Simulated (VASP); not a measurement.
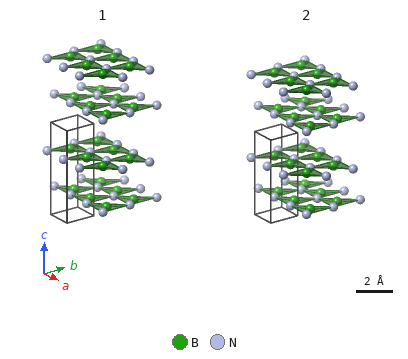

Two geometries of solid BN (set up in P6_3/mmc), drawn at one scale. One is the start of a relaxation, the other its converged end. A polyhedral model of the cell of the calculation, repeated 3 × 2 × 2 with one cell outlined, seen slightly off an axis.

Theory: Kohn-Sham DFT of a periodic cell, PBE with D3(BJ), VASP PAW PBE potentials, recommended in VASP 6.6.1. Set-up: plane-wave cutoff 250 eV; k-point mesh 15 × 15 × 6; occupations gaussian; smearing width 0.02 eV; no spin polarisation.

Q: Which of the two is the end point?

A: Structure 2 is the relaxed one. The run lets cell and atoms move. Over 9 geometry steps the energy falls by 126 meV per atom. All forces vanish by symmetry, so only the cell relaxes. The pressure goes from −33.76 to −0.02 GPa. No atom moves by more than 0.005 Å relative to the cell. The drawn cell changes as follows: a = b 2.440 → 2.427 Å (−0.5 %), c 5.286 → 4.758 Å (−10.0 %); the volume changes by −10.9 %. Among the contacts that change: B–N 1.409 → 1.401 Å. The space group stays P6_3/mmc (No. 194). At step 1 the optimiser overshot: the energy rose above the start, and the next steps came back. The volume changes by over a tenth within one run on a fixed set of plane waves, so the end point should be relaxed again from the new cell. It ran on 1 thread of Intel(R) Xeon(R) Platinum 8488C (Sapphire Rapids), on a shared host.

The PBE+D3(BJ) cell relaxation behind this (4 atoms in its input) took 54 s on one MPI rank of Intel Xeon Platinum 8488C (Sapphire Rapids). Command: `mpirun -np 1 vasp_std > vasp.out`. The machine was shared, so the time is rough.

A closer look at the VASP input:

A setting needs another look in the VASP run above. ENCUT = 250 eV lies below the default cutoff (ENMAX) of the N potential. An incomplete basis shows most in the stress, where it acts as a false pressure (Pulay stress), and so also in a relaxed cell. The usual choice for stresses is about 1.3 times the largest ENMAX.

So the calculation was run again with this line in the INCAR, all else as before:

```
ENCUT = 520
```

|  | first run | second run |
| --- | --- | --- |
| relaxed volume per atom (Å³) | 6.07 | 8.32 |
| relaxed length of the first cell vector (Å) | 2.427 | 2.506 |
| relaxed length of the third cell vector (Å) | 4.758 | 6.124 |
| gap on the k mesh (eV) | 3.79 | 4.16 |

With the change the relaxed volume per atom grows by 2.25 Å³ (37 %) and the gap rises by 0.37 eV. As far as this setting goes, the second run's values are the better ones. But the second run ends far from its input cell, whose plane waves it kept, so it should be relaxed again from there. The other settings and the input cell are as before, and weren't tested. The table's cell vectors are those of the input file, which needn't be the axes named or drawn above.

Both runs used VASP 6.6.1, the later one in a build with local bug fixes that don't change this comparison. The second took 146 s on one core of an Intel Xeon Platinum 8375C, on a shared host.
